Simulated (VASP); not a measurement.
Efg calculation of NbP (part 2 of 2)

Continued. System: NbP (4 atoms in the cell). Method: Kohn-Sham DFT of a periodic cell, PBEsol, VASP PAW PBE potentials, recommended, no spin polarisation (VASP 6.6.1); cutoff 200 eV, 9×9×9 k-mesh, fermi-dirac of 0.02 eV. The structure derives from a Materials Project entry.

Geometry of the input (Å; fractional positions):
```
-1.6749  1.6749  5.7401
1.6749  -1.6749  5.7401
1.6749  1.6749  -5.7401
Nb 0.7499  0.7499  0.0000
Nb 0.4999  0.9999  0.5000
P  0.3327  0.3327  0.0000
P  0.0827  0.5827  0.5000
```

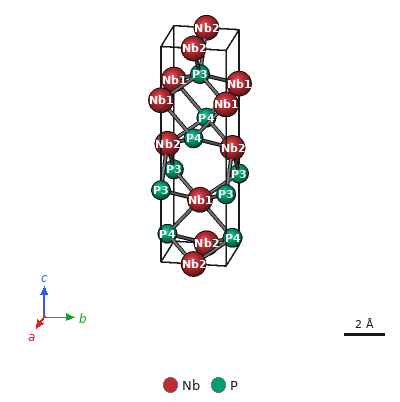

Fig. 1: The input geometry (ball-and-stick view of the cell 2 times as large as that of the calculation, set on its symmetry axes, seen at an oblique angle; atoms are numbered from 1 in the order of the input).

Parts of OUTCAR, continued
```
 Free energy of the ion-electron system (eV)
  ---------------------------------------------------
  Ewald energy   TEWEN  =     -2929.88250726
  -Hartree energ DENC   =      -577.90301770
  -exchange      EXHF   =         0.00000000
  -V(xc)+E(xc)   XCENC  =       121.25869942
  PAW double counting   =      7194.91652544    -7143.65016762
  entropy T*S    EENTRO =        -0.00118824
  eigenvalues    EBANDS =      -308.86106614
  Solvation  Ediel_sol  =         0.00000000
  ext. energy  EPLUGINS =         0.00000000
  ---------------------------------------------------
  free energy    TOTEN  =       -36.95379623 eV

  energy without entropy =      -36.95260799  energy(sigma->0) =      -36.95320211

 E-fermi :  10.7171     XC(G=0): -12.1031     alpha+bet :-17.6264

 val. band max:       10.7114575961   @ k =  -0.1111  -0.4444   0.1111
 cond. band min:      10.7197614492   @ k =  -0.1111   0.4444   0.1111
 fundamental gap:      0.0083038531
 Fermi energy:        10.7170583219

 k-point     1 :       0.0000    0.0000    0.0000
  band No.  band energies     occupation
      1     -44.9091      2.00000
      2     -44.8737      2.00000
      3     -21.0432      2.00000
      4     -20.8860      2.00000
      5     -20.8860      2.00000
      6     -20.7425      2.00000
      7     -20.7425      2.00000
      8     -20.6900      2.00000
      9      -2.0842      2.00000
     10       0.2719      2.00000
     11       4.4532      2.00000
     12       7.6469      2.00000
     13       8.4485      2.00000
     14       8.4485      2.00000
     15       8.4526      2.00000
     16       9.0069      2.00000
     17       9.2564      2.00000
     18       9.2564      2.00000
     19      11.6345      0.00000
     20      12.3028      0.00000
     21      13.4732      0.00000
     22      14.0660      0.00000

 k-point     2 :       0.1111    0.0000   -0.0000
  band No.  band energies     occupation
      1     -44.9064      2.00000
      2     -44.8726      2.00000
      3     -21.0459      2.00000
      4     -20.9275      2.00000
      5     -20.8961      2.00000
      6     -20.7831      2.00000
      7     -20.7519      2.00000
      8     -20.7023      2.00000
      9      -1.9163      2.00000
     10       0.2923      2.00000
     11       4.5531      2.00000
     12       7.3386      2.00000
     13       8.0493      2.00000
     14       8.2800      2.00000
     15       8.5781      2.00000
     16       8.8638      2.00000
     17       9.1625      2.00000
     18       9.4823      2.00000
     19      11.2748      0.00000
     20      11.8930      0.00000
     21      13.0036      0.00000
     22      13.6750      0.00000

 k-point     3 :       0.2222   -0.0000    0.0000
  band No.  band energies     occupation
      1     -44.8992      2.00000
      2     -44.8699      2.00000
      3     -21.0435      2.00000
      4     -20.9871      2.00000
      5     -20.8904      2.00000
      6     -20.8522      2.00000
      7     -20.7446      2.00000
      8     -20.7185      2.00000
      9      -1.4259      2.00000
     10       0.3448      2.00000
     11       4.8002      2.00000
     12       6.6688      2.00000
     13       7.1991      2.00000
     14       7.9714      2.00000
     15       8.7628      2.00000
     16       8.8830      2.00000
     17       8.9820      2.00000
     18       9.9374      2.00000
     19      11.0095      0.00000
     20      11.7336      0.00000
     21      12.3589      0.00000
     22      13.2797      0.00000

 k-point     4 :       0.3333   -0.0000    0.0000
  band No.  band energies     occupation
      1     -44.8906      2.00000
      2     -44.8674      2.00000
      3     -21.1072      2.00000
      4     -20.9926      2.00000
      5     -20.9164      2.00000
      6     -20.8776      2.00000
      7     -20.7431      2.00000
      8     -20.7283      2.00000
      9      -0.7343      2.00000
     10       0.3778      2.00000
     11       4.8973      2.00000
     12       5.6496      2.00000
     13       6.9801      2.00000
     14       7.6610      2.00000
     15       8.5655      2.00000
     16       8.8348      2.00000
     17       9.0950      2.00000
     18      10.3302      2.00000
     19      10.8610      0.00150
     20      11.8953      0.00000
     21      12.4261      0.00000
     22      13.2234      0.00000

 k-point     5 :       0.4444   -0.0000    0.0000
  band No.  band energies     occupation
      1     -44.8844      2.00000
      2     -44.8663      2.00000
      3     -21.1653      2.00000
      4     -21.0097      2.00000
      5     -20.9206      2.00000
      6     -20.8674      2.00000
      7     -20.7594      2.00000
      8     -20.7166      2.00000
      9      -0.0912      2.00000
     10       0.3162      2.00000
     11       4.5593      2.00000
     12       5.1672      2.00000
     13       7.1469      2.00000
     14       7.4793      2.00000
     15       8.4069      2.00000
     16       8.7409      2.00000
     17       9.1786      2.00000
     18      10.4773      1.99999
     19      10.7963      0.03733
     20      11.9792      0.00000
     21      13.0601      0.00000
     22      13.1821      0.00000

 [... the levels of 18 k-points are left out ...]

 k-point    24 :       0.4444    0.4444    0.0000
  band No.  band energies     occupation
      1     -44.8602      2.00000
      2     -44.8592      2.00000
      3     -21.1185      2.00000
      4     -21.1179      2.00000
      5     -20.9520      2.00000
      6     -20.9491      2.00000
      7     -20.8011      2.00000
      8     -20.7967      2.00000
      9       0.3421      2.00000
     10       0.3711      2.00000
     11       5.4444      2.00000
     12       5.4969      2.00000
     13       6.0316      2.00000
     14       6.0393      2.00000
     15       7.7583      2.00000
     16       7.7623      2.00000
     17      10.0540      2.00000
     18      10.1209      2.00000
     19      13.2601      0.00000
     20      13.3362      0.00000
     21      13.8516      0.00000
     22      13.9156      0.00000

 [... further k-points ...]

------------------------ aborting loop because EDIFF is reached ----------------------------------------

  FORCE on cell =-STRESS in cart. coord.  units (eV):
  Direction    XX          YY          ZZ          XY          YZ          ZX
  --------------------------------------------------------------------------------------
  Ewald    -963.11544  -963.11542 -1003.65409    -0.00000     0.00000     0.00000
  Hartree   192.59720   192.59720   192.69044    -0.00000    -0.00000    -0.00000
  E(xc)    -151.05588  -151.05588  -151.00369    -0.00000    -0.00000    -0.00000
  Local      42.66645    42.66644    78.08996    -0.00000     0.00000     0.00000
  n-local    94.25635    93.53674    89.03905    -1.94654     0.09465     0.11399
  augment    21.26832    21.26832    21.86299    -0.00000    -0.00000    -0.00000
  Kinetic   589.44014   593.01631   600.07842     3.79100    -1.36076    -0.99293
  Fock        0.00000     0.00000     0.00000     0.00000     0.00000     0.00000
  -------------------------------------------------------------------------------------
  Total      -21.9364778    -21.9364778    -22.3188179      0.0000000      0.0000000      0.0000000
  in kB     -545.6417425   -545.6417425   -555.1519618      0.0000000      0.0000000      0.0000000
  external PRESSURE =    -548.8118156 kB  Pullay stress =       0.0000000 kB

 VOLUME and BASIS-vectors are now :
 -----------------------------------------------------------------------------
  energy-cutoff  :      200.00
  volume of cell :       64.41
      direct lattice vectors                 reciprocal lattice vectors
    -1.674923254  1.674923254  5.740108176     0.000000000  0.298521140  0.087106372
     1.674923254 -1.674923254  5.740108176     0.298521140  0.000000000  0.087106372
     1.674923254  1.674923254 -5.740108176     0.298521140  0.298521140  0.000000000

 POSITION                                       TOTAL-FORCE (eV/Angst)
 -----------------------------------------------------------------------------------
      0.00000      0.00000      8.60879        -0.000000      0.000000      0.026398
      1.67492      0.00000      5.73874         0.000000     -0.000000      0.026398
      0.00000      0.00000      3.82002        -0.000000      0.000000     -0.026398
      1.67492      0.00000      0.94996         0.000000     -0.000000     -0.026398
 -----------------------------------------------------------------------------------
    total drift:                               -0.000001     -0.000001      0.000030

  FREE ENERGIE OF THE ION-ELECTRON SYSTEM (eV)
  ---------------------------------------------------
  free  energy   TOTEN  =       -36.9537962259 eV

  energy  without entropy=      -36.9526079866  energy(sigma->0) =      -36.95320211

 Electric field gradients (V/A^2)
---------------------------------------------------------------------
 ion       V_xx      V_yy      V_zz      V_xy      V_xz      V_yz
---------------------------------------------------------------------
   1     -18.354     9.511     8.843    -0.001    -0.000    -0.000
   2       9.511   -18.354     8.843    -0.001    -0.000    -0.000
   3      -9.046    -2.193    11.239    -0.001     0.000     0.000
   4      -2.193    -9.046    11.239    -0.001     0.000     0.000
---------------------------------------------------------------------

 Electric field gradients after diagonalization (V/A^2)
 (convention: |V_zz| > |V_xx| > |V_yy|)
----------------------------------------------------------------------
 ion       V_xx      V_yy      V_zz     asymmetry (V_yy - V_xx)/ V_zz
----------------------------------------------------------------------
   1       9.511     8.843   -18.354       0.036
   2       9.511     8.843   -18.354       0.036
   3      -9.046    -2.193    11.239       0.610
   4      -9.046    -2.193    11.239       0.610
----------------------------------------------------------------------

           NMR quadrupolar parameters

 Cq : quadrupolar parameter    Cq=e*Q*V_zz/h
 eta: asymmetry parameters     (V_yy - V_xx)/ V_zz
 Q  : nuclear electric quadrupole moment in mb (millibarn)
----------------------------------------------------------------------
 ion       Cq(MHz)       eta       Q (mb)
----------------------------------------------------------------------
   1      -0.044       0.036       1.000
   2      -0.044       0.036       1.000
   3       0.027       0.610       1.000
   4       0.027       0.610       1.000
----------------------------------------------------------------------
```

CONTCAR
```
NbP
   1.00000000000000
    -1.6749232543999999    1.6749232543999999    5.7401081758999997
     1.6749232543999999   -1.6749232543999999    5.7401081758999997
     1.6749232543999999    1.6749232543999999   -5.7401081758999997
  Nb              P
     2     2
Direct
     0.7498807999999997    0.7498807999999997    0.0000000000000000
     0.4998807999999997    0.9998807999999997    0.5000000000000000
     0.3327477699999974    0.3327477699999974    0.0000000000000000
     0.0827477799999983    0.5827477799999983    0.5000000000000000

  0.00000000E+00  0.00000000E+00  0.00000000E+00
  0.00000000E+00  0.00000000E+00  0.00000000E+00
  0.00000000E+00  0.00000000E+00  0.00000000E+00
  0.00000000E+00  0.00000000E+00  0.00000000E+00
```

Results in brief

```csv
quantity,value
outcome,converged
space group (tolerance 0.01 Å),I4₁md (109)
electrons treated,36
free energy,−36.9538 eV
Fermi energy,10.717 eV
gap on the k-point mesh,none (metallic)
pressure,−54.88 GPa
largest force (length of the vector),0.026 eV/Å
wall time,2.2 min
peak memory,0.17 GiB
```

The cell is under a tension of 55 GPa at this level, so it is not at its volume of zero pressure.

Hardware used: one MPI rank of Intel Xeon Platinum 8375C (Ice Lake). The host was shared with other jobs.

Follow-up:

There is a fault in the input of the VASP run above. ENCUT = 200 eV lies below the default cutoff (ENMAX) of the Nb_sv potential. An incomplete basis shows most in the stress, where it acts as a false pressure (Pulay stress), and so also in a relaxed cell. The usual choice for stresses is about 1.3 times the largest ENMAX.

The run was repeated with this line in the INCAR, and nothing else changed:

```
ENCUT = 390
```

|  | first run | second run |
| --- | --- | --- |
| pressure (GPa) | -54.88 | -6.81 |
| largest force on an atom (eV/Å) | 0.026 | 0.010 |

With the change the pressure rises by 48.07 GPa. As far as this setting goes, the second run's values are the better ones. The other settings and the input cell are as before, and weren't tested. The first pressure is no guide to how far the cell lies from equilibrium.

Both runs used VASP 6.6.1, the later one in a build with local bug fixes that don't change this comparison. The second took 227 s on one core of an Intel Xeon 6975P-C, on a shared host.

The run was launched with:

```sh
cat potpaw_PBE.64/Nb_sv/POTCAR potpaw_PBE.64/P/POTCAR > POTCAR
mpirun -np 1 vasp_std > vasp.out
```
